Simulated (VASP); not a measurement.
# CuO: geometry relaxation (part 2 of 4)

Continued. System: CuO (4 atoms in the cell). Method: Kohn-Sham DFT of a periodic cell, PBE, VASP PAW PBE potentials, recommended, spin-polarised (VASP 6.6.1); cutoff 250 eV, 12×12×6 k-mesh, Gaussian smearing of 0.02 eV, collinear spins. The structure derives from an entry of the Crystallography Open Database.

Geometry of the input (Å; fractional positions):
```
2.1132  -1.4097  -0.1496
2.1132  1.4097  -0.1496
-1.0936  0.0000  4.5137
Cu -0.0000  0.5000  0.0000
Cu 0.5000  -0.0000  0.5000
O  0.7053  0.2947  0.2500
O  0.2947  0.7053  0.7500
```

OSZICAR, continued:
```
RMM:   6    -0.156961308779E+02   -0.17093E-06   -0.29140E-06 19003   0.125E-02    0.928E-04
RMM:   7    -0.156961308924E+02   -0.14461E-07   -0.37617E-07 14261   0.628E-03
  16 F= -.15696131E+02 E0= -.15695795E+02  d E =-.213204E-03  mag=     0.0000
       N       E                     dE             d eps       ncg     rms          rms(c)
DAV:   1    -0.156948606818E+02    0.12702E-02   -0.58166E-01 21098   0.590E+00    0.275E-01
RMM:   2    -0.156959077315E+02   -0.10470E-02   -0.13980E-02 22724   0.113E+00    0.115E-01
RMM:   3    -0.156960619120E+02   -0.15418E-03   -0.18230E-03 23268   0.373E-01    0.356E-02
RMM:   4    -0.156960772615E+02   -0.15350E-04   -0.23023E-04 22619   0.150E-01    0.128E-02
RMM:   5    -0.156960792351E+02   -0.19736E-05   -0.59433E-05 22196   0.683E-02    0.460E-03
RMM:   6    -0.156960800805E+02   -0.84538E-06   -0.13068E-05 21255   0.258E-02    0.195E-03
RMM:   7    -0.156960801456E+02   -0.65099E-07   -0.15898E-06 16925   0.126E-02    0.107E-03
RMM:   8    -0.156960801973E+02   -0.51747E-07   -0.62391E-07 15080   0.564E-03
  17 F= -.15696080E+02 E0= -.15695759E+02  d E =-.162509E-03  mag=    -0.0000
       N       E                     dE             d eps       ncg     rms          rms(c)
DAV:   1    -0.156957015597E+02    0.37859E-03   -0.22127E-01 20533   0.364E+00    0.169E-01
RMM:   2    -0.156961048395E+02   -0.40328E-03   -0.53591E-03 22738   0.694E-01    0.709E-02
RMM:   3    -0.156961617214E+02   -0.56882E-04   -0.68136E-04 23269   0.228E-01    0.215E-02
RMM:   4    -0.156961677664E+02   -0.60450E-05   -0.83978E-05 23029   0.821E-02    0.556E-03
RMM:   5    -0.156961686245E+02   -0.85811E-06   -0.16887E-05 21324   0.345E-02    0.285E-03
RMM:   6    -0.156961688000E+02   -0.17551E-06   -0.32399E-06 19329   0.136E-02    0.104E-03
RMM:   7    -0.156961688310E+02   -0.30931E-07   -0.47732E-07 14356   0.651E-03
  18 F= -.15696169E+02 E0= -.15695843E+02  d E =-.251143E-03  mag=     0.0000
       N       E                     dE             d eps       ncg     rms          rms(c)
DAV:   1    -0.156961684323E+02    0.36774E-06   -0.12400E-02 22433   0.872E-01    0.442E-02
RMM:   2    -0.156961856764E+02   -0.17244E-04   -0.29637E-04 22505   0.167E-01    0.198E-02
RMM:   3    -0.156961875634E+02   -0.18871E-05   -0.41473E-05 22906   0.568E-02    0.520E-03
RMM:   4    -0.156961878956E+02   -0.33216E-06   -0.53822E-06 21285   0.213E-02    0.151E-03
RMM:   5    -0.156961879614E+02   -0.65858E-07   -0.10808E-06 16725   0.931E-03    0.843E-04
RMM:   6    -0.156961879806E+02   -0.19128E-07   -0.21945E-07 13274   0.411E-03
  19 F= -.15696188E+02 E0= -.15695865E+02  d E =-.191496E-04  mag=    -0.0000
       N       E                     dE             d eps       ncg     rms          rms(c)
DAV:   1    -0.156961835284E+02    0.44330E-05   -0.47600E-03 22453   0.540E-01    0.274E-02
RMM:   2    -0.156961901249E+02   -0.65965E-05   -0.11368E-04 22509   0.103E-01    0.123E-02
RMM:   3    -0.156961908635E+02   -0.73857E-06   -0.15952E-05 22853   0.353E-02    0.324E-03
RMM:   4    -0.156961909916E+02   -0.12810E-06   -0.20567E-06 19475   0.135E-02    0.101E-03
RMM:   5    -0.156961910197E+02   -0.28090E-07   -0.44224E-07 14885   0.622E-03
  20 F= -.15696191E+02 E0= -.15695869E+02  d E =-.221887E-04  mag=     0.0000
       N       E                     dE             d eps       ncg     rms          rms(c)
DAV:   1    -0.156962045192E+02   -0.13528E-04   -0.41144E-03 22643   0.531E-01    0.380E-02
RMM:   2    -0.156961977973E+02    0.67219E-05   -0.10601E-04 22140   0.102E-01    0.190E-02
RMM:   3    -0.156961935146E+02    0.42827E-05   -0.19602E-05 22008   0.409E-02    0.326E-03
RMM:   4    -0.156961936840E+02   -0.16938E-06   -0.35702E-06 20630   0.176E-02    0.135E-03
RMM:   5    -0.156961937076E+02   -0.23652E-07   -0.64985E-07 16581   0.814E-03
  21 F= -.15696194E+02 E0= -.15695867E+02  d E =-.268800E-05  mag=     0.0000
       N       E                     dE             d eps       ncg     rms          rms(c)
DAV:   1    -0.156961972946E+02   -0.36106E-05   -0.60138E-04 22403   0.204E-01    0.145E-02
RMM:   2    -0.156961962798E+02    0.10148E-05   -0.15743E-05 22129   0.392E-02    0.726E-03
RMM:   3    -0.156961956018E+02    0.67800E-06   -0.28170E-06 20940   0.158E-02    0.129E-03
RMM:   4    -0.156961956172E+02   -0.15421E-07   -0.53602E-07 16211   0.771E-03
  22 F= -.15696196E+02 E0= -.15695871E+02  d E =-.459760E-05  mag=    -0.0000
```

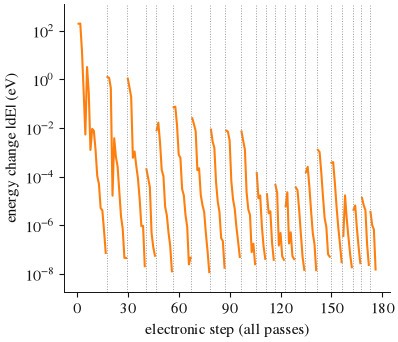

Fig. 1: Convergence of the self-consistent field: energy change |dE| against the electronic step. Each stretch between dotted lines is the SCF of one geometry step of a relaxation. The 22 ionic steps take 4 to 17 electronic steps each. The density is held fixed in the first few steps, and dE rises again when its update begins.

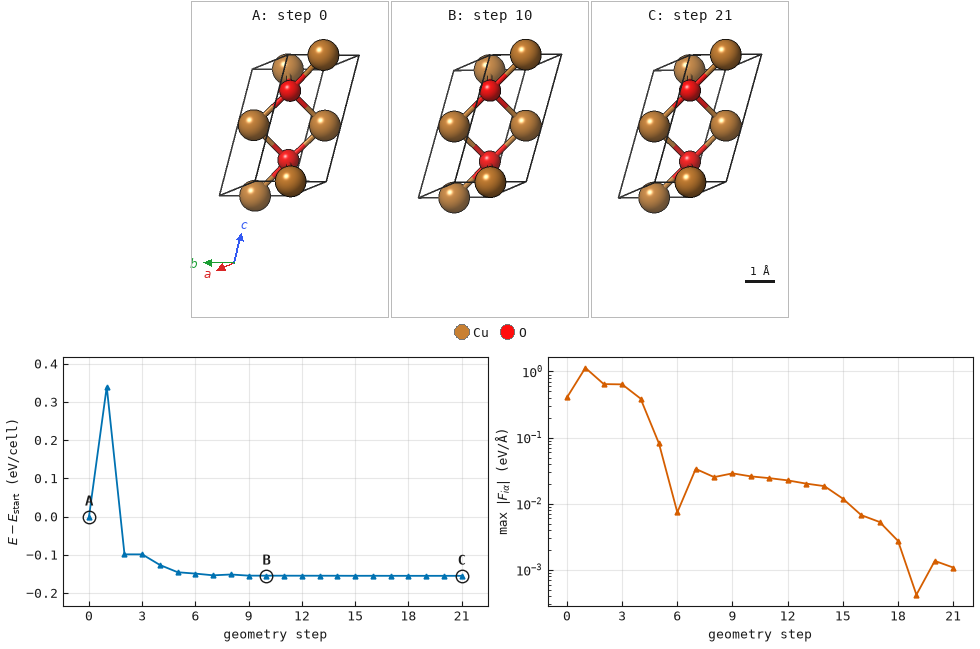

Fig. 2: Frames of the relaxation (ball-and-stick view of the cell of the calculation, seen at an oblique angle) above the curves, on which the letters mark them (steps are counted from 0).

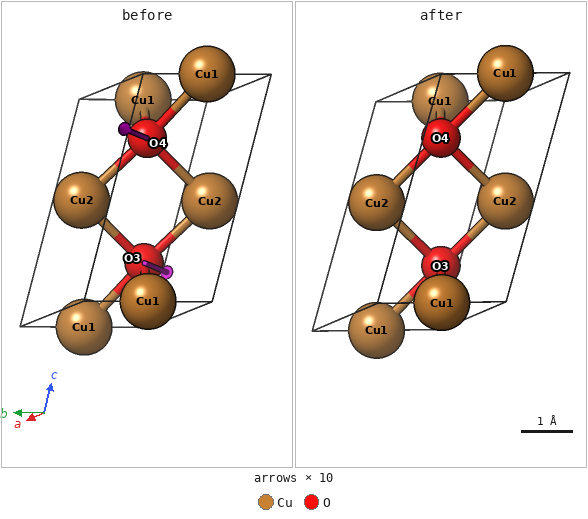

Fig. 3: Before (left) and after (right) the relaxation, at one scale (ball-and-stick view of the cell of the calculation, seen at an oblique angle). The pink arrows give the displacements (without the part carried along by the change of the cell), magnified 10 times. The largest moves relative to the cell, 0.12 Å, are those of O3 and O4. Cu stays in place. The drawn cell changes at constant volume: a = b 2.545 → 2.556 Å (+0.5 %), c 4.644 → 4.700 Å (+1.2 %), α 104.6° → 106.5°, β 104.6° → 106.5°, γ 67.3° → 66.2°. Among the contacts that change: Cu1–O3 2.020 → 1.903 Å. Among the angles that change: Cu1–O3–Cu2 172.0° → 180.0°, Cu1–O3–Cu2 91.3° → 85.6°, Cu1–O3–Cu2 174.9° → 180.0°. The space group (tolerance 0.01 Å) goes from C2/c (No. 15) to C2/m (No. 12). The energy falls by 0.155 eV per cell of the calculation in 21 geometry steps. Largest force component: 0.4 eV/Å at the start, 0.0011 eV/Å at the end. (Atoms are counted from 1 in the order of the input.)

Parts of OUTCAR:
```
PREC = Accurate
   ENCUT = 250
   EDIFF = 1E-7
   ISMEAR = 0
   LREAL = F
   LASPH = T
   NELM = 100
   ISIF = 4
   ISPIN = 2
   LORBIT = 11
   GGA = PE
   IBRION = 2
   NSW = 80
   EDIFFG = -0.002

 ion  position               nearest neighbor table
   1  0.000  0.500  0.000-   3 1.80   4 1.80   3 1.84   4 1.84   4 2.02   3 2.02   2 2.63   2 2.63
                             2 2.72   2 2.72   2 2.72   2 2.72
   2  0.500  0.000  0.500-   3 1.80   4 1.80   4 1.84   3 1.84   4 2.02   3 2.02   1 2.63   1 2.63
                             1 2.72   1 2.72   1 2.72   1 2.72
   3  0.705  0.295  0.250-   1 1.80   2 1.80   2 1.84   1 1.84   1 2.02   2 2.02
   4  0.295  0.705  0.750-   1 1.80   2 1.80   1 1.84   2 1.84   1 2.02   2 2.02

  LATTYP: Found a base centered monoclinic cell.
 ALAT       =     4.2368944703
 B/A-ratio  =     0.6654444928
 C/A-ratio  =     1.0961632339
 COS(beta)  =    -0.3035005500

  Lattice vectors:

 A1 = (   2.1131605767,  -1.4097090460,  -0.1495696001)
 A2 = (   2.1131605767,   1.4097090460,  -0.1495696001)
 A3 = (  -1.0935999798,   0.0000000000,   4.5137369374)

Analysis of symmetry for initial positions (statically):
=====================================================================
 Subroutine PRICEL returns:
 Original cell was already a primitive cell.

 Routine SETGRP: Setting up the symmetry group for a
 base centered monoclinic supercell.

 Subroutine GETGRP returns: Found  4 space group operations
 (whereof  2 operations were pure point group operations)
 out of a pool of  4 trial point group operations.

The static configuration has the point symmetry S_2 .
 The point group associated with its full space group is C_2h.

Analysis of symmetry for dynamics (positions and initial velocities):
=====================================================================
 Subroutine PRICEL returns:
 Original cell was already a primitive cell.

 Routine SETGRP: Setting up the symmetry group for a
 base centered monoclinic supercell.

 Subroutine GETGRP returns: Found  4 space group operations
 (whereof  2 operations were pure point group operations)
 out of a pool of  4 trial point group operations.

The dynamic configuration has the point symmetry S_2 .
 The point group associated with its full space group is C_2h.

Analysis of structural, dynamic, and magnetic symmetry:
=====================================================================
 Subroutine PRICEL returns:
 Original cell was already a primitive cell.

 Routine SETGRP: Setting up the symmetry group for a
 base centered monoclinic supercell.

 Subroutine GETGRP returns: Found  4 space group operations
 (whereof  2 operations were pure point group operations)
 out of a pool of  4 trial point group operations.

The overall configuration has the point symmetry S_2 .
 The point group associated with its full space group is C_2h.

 Subroutine INISYM returns: Found  4 space group operations
 (whereof  2 operations are pure point group operations),
 and found     1 'primitive' translations

----------------------------------------------------------------------------------------

                                     Primitive cell

  volume of cell :      26.4311

  direct lattice vectors                    reciprocal lattice vectors
     2.113160577 -1.409709046 -0.149569600     0.240740812 -0.354683118  0.058327313
     2.113160577  1.409709046 -0.149569600     0.240740812  0.354683118  0.058327313
    -1.093599980  0.000000000  4.513736937     0.015954632  0.000000000  0.225411450

  length of vectors
     2.544621442  2.544621442  4.644327944     0.432617993  0.432617993  0.225975379

  position of ions in fractional coordinates (direct lattice)
     1.000000000  0.500000000  0.000000000
     0.500000000  1.000000000  0.500000000
     0.705329191  0.294670809  0.250000000
     0.294670809  0.705329191  0.750000000

  ion indices of the primitive-cell ions
   primitive index   ion index
                 1           1
                 2           2
                 3           3
                 4           4

----------------------------------------------------------------------------------------

 KPOINTS: regular mesh

Automatic generation of k-mesh.
 Grid dimensions read from file:
 generate k-points for:   12   12    6

 Generating k-lattice:

  Cartesian coordinates                     Fractional coordinates (reciprocal lattice)
     0.020061734 -0.029556927  0.004860609     0.083333333 -0.000000000  0.000000000
     0.020061734  0.029556927  0.004860609    -0.000000000  0.083333333  0.000000000
     0.002659105  0.000000000  0.037568575     0.000000000  0.000000000  0.166666667

  Length of vectors
     0.036051499  0.036051499  0.037662563

  Shift w.r.t. Gamma in fractional coordinates (k-lattice)
     0.000000000  0.000000000  0.000000000

 Subroutine IBZKPT returns following result:
 ===========================================

 Found    242 irreducible k-points:

 Following reciprocal coordinates:
            Coordinates               Weight
  0.000000  0.000000  0.000000      1.000000
  0.083333 -0.000000  0.000000      4.000000
  0.166667  0.000000 -0.000000      4.000000
  0.250000  0.000000  0.000000      4.000000
  0.333333 -0.000000  0.000000      4.000000
  0.416667 -0.000000  0.000000      4.000000
  0.500000  0.000000  0.000000      2.000000
  0.083333  0.083333  0.000000      2.000000
  0.166667  0.083333  0.000000      4.000000
  0.250000  0.083333  0.000000      4.000000
  0.333333  0.083333  0.000000      4.000000
  0.416667  0.083333  0.000000      4.000000
  0.500000  0.083333  0.000000      4.000000
 -0.416667  0.083333  0.000000      4.000000
 -0.333333  0.083333 -0.000000      4.000000
 -0.250000  0.083333  0.000000      4.000000
 -0.166667  0.083333  0.000000      4.000000
 -0.083333  0.083333  0.000000      2.000000
  0.166667  0.166667  0.000000      2.000000
  0.250000  0.166667  0.000000      4.000000
  0.333333  0.166667  0.000000      4.000000
  0.416667  0.166667  0.000000      4.000000
  0.500000  0.166667  0.000000      4.000000
 -0.416667  0.166667  0.000000      4.000000
 [... further k-points ...]
   k-points           NKPTS =    242   k-points in BZ     NKDIM =    242   number of bands    NBANDS=     21
   number of dos      NEDOS =    301   number of ions     NIONS =      4
   total plane-waves  NPLWV =   4704
   dimension x,y,z NGX =    14 NGY =   14 NGZ =   24
   dimension x,y,z NGXF=    28 NGYF=   28 NGZF=   48
   ions per type =               2   2
   NGX,Y,Z   is equivalent  to a cutoff of   9.15,  9.15,  8.59 a.u.
   NGXF,Y,Z  is equivalent  to a cutoff of  18.29, 18.29, 17.18 a.u.
 SYSTEM =  unknown system
   PREC   = accura    normal or accurate (medium, high low for compatibility)
   ISTART =      0    job   : 0-new  1-cont  2-samecut
   ICHARG =      2    charge: 1-file 2-atom 10-const
   ISPIN  =      2    spin polarized calculation?
   LNONCOLLINEAR =      F non collinear calculations
   LSORBIT =      F    spin-orbit coupling
   LASPH  =      T    aspherical Exc in radial PAW
   ENCUT  =  250.0 eV  18.37 Ry    4.29 a.u.   3.28  3.28  5.99*2*pi/ulx,y,z
   NELM   =    100;   NELMIN=  2; NELMDL= -5     # of ELM steps
   EDIFF  = 0.1E-06   stopping-criterion for ELM
   LREAL  =      F    real-space projection
   EDIFFG = -.2E-02   stopping-criterion for IOM
   NSW    =     80    number of steps for IOM
   IBRION =      2    ionic relax: 0-MD 1-quasi-New 2-CG
   NFREE  =      1    steps in history (QN), initial steepest desc. (CG)
   ISIF   =      4    stress and relaxation
   ISYM   =      2    0-nonsym 1-usesym 2-fastsym
   POTIM  = 0.5000    time-step for ionic-motion
   TEBEG  =    0.0;   TEEND  =   0.0 temperature during run
   PSTRESS=    0.0 pullay stress
   NELECT =      34.0000    total number of electrons
   NUPDOWN=      -1.0000    fix difference up-down
   EMIN   =  10.00;   EMAX   =-10.00  energy-range for DOS
   EFERMI =   0.00;   METHOD = LEGACY
   ISMEAR =     0;   SIGMA  =   0.02  broadening in eV -4-tet -1-fermi 0-gaus
   EFERMI_NEDOS =   21; number of points for ismear=-14 and -15
   IALGO  =     68    algorithm
   IMIX   =      4    mixing-type and parameters
     AMIX     =   0.40;   BMIX     =  1.00
     AMIX_MAG =   1.60;   BMIX_MAG =  1.00
  volume/ion in A,a.u.               =       6.61        44.59
  Fermi-wavevector in a.u.,A,eV,Ry     =   1.780447  3.364558 43.130370  3.169993
  Thomas-Fermi vector in A             =   2.845237
   LORBIT       =     11    0 simple, 1 ext, 2 COOP (PROOUT), +10 PAW based schemes
   GGA     = PE    functional components
   LHFCALC =     F    Hartree Fock is set to
   AEXX    =    0.0000 exact exchange contribution
   IVDW    =     0    specifies the selected vdW correction
   LEPSILON=     F    determine dielectric tensor
   LRPA    =     F    only Hartree local field effects (RPA)
 conjugate gradient relaxation of ions
 spin polarized calculation
 RMM-DIIS sequential band-by-band and
 Gauss-broadening in eV      SIGMA  =   0.02
  energy-cutoff  :      250.00
  volume of cell :       26.43
 maximum number of plane-waves:       250
 NGX is ok and might be reduce to    14
   NGX =  7   NGY =  7   NGZ = 11

--------------------------------------- Ionic step        1  -------------------------------------------

 number of electron      34.0000104 magnetization      -0.0000000

 number of electron      34.0000104 magnetization       0.0000000

 Free energy of the ion-electron system (eV)
  ---------------------------------------------------
  ext. energy  EPLUGINS =         0.00000000
  ---------------------------------------------------
  free energy    TOTEN  =       -15.54127542 eV

  energy without entropy =      -15.54085529  energy(sigma->0) =      -15.54106536

------------------------ aborting loop because EDIFF is reached ----------------------------------------
```

(Continued in part 3 of 4.)

The PBE cell relaxation behind this (4 atoms in its input) needed 22 min of wall time on one MPI rank of Intel Xeon Platinum 8259CL (Skylake/Cascade Lake). Launch command: `mpirun -np 1 vasp_std > vasp.out`. The host was shared with other jobs, which can slow a run.

Refining the calculation:

A setting needs another look in the VASP run above. ENCUT = 250 eV lies below the default cutoff (ENMAX) of the O potential. An incomplete basis shows most in the stress, where it acts as a false pressure (Pulay stress), and so also in a relaxed cell. The usual choice for stresses is about 1.3 times the largest ENMAX.

The run was repeated with this line in the INCAR, and nothing else changed:

```
ENCUT = 520
```

|  | first run | second run |
| --- | --- | --- |
| volume per atom, which ISIF = 4 holds fixed (Å³) | 6.61 | 6.61 |
| relaxed length of the first cell vector (Å) | 2.556 | 2.518 |
| relaxed length of the third cell vector (Å) | 4.700 | 4.881 |

With the change the third cell vector grows by 0.181 Å (3.9 %) and the first cell vector shrinks by 0.038 Å (1.5 %). As far as this setting goes, the second run's values are the better ones. But the second run ends far from its input cell, whose plane waves it kept, so it should be relaxed again from there. The other settings and the input cell are as before, and weren't tested. The table's cell vectors are those of the input file, which needn't be the axes named or drawn above.

Both runs used VASP 6.6.1, the later one in a build with local bug fixes that don't change this comparison. The second took 15 min on one core of an Intel Xeon 6975P-C, on a shared host.
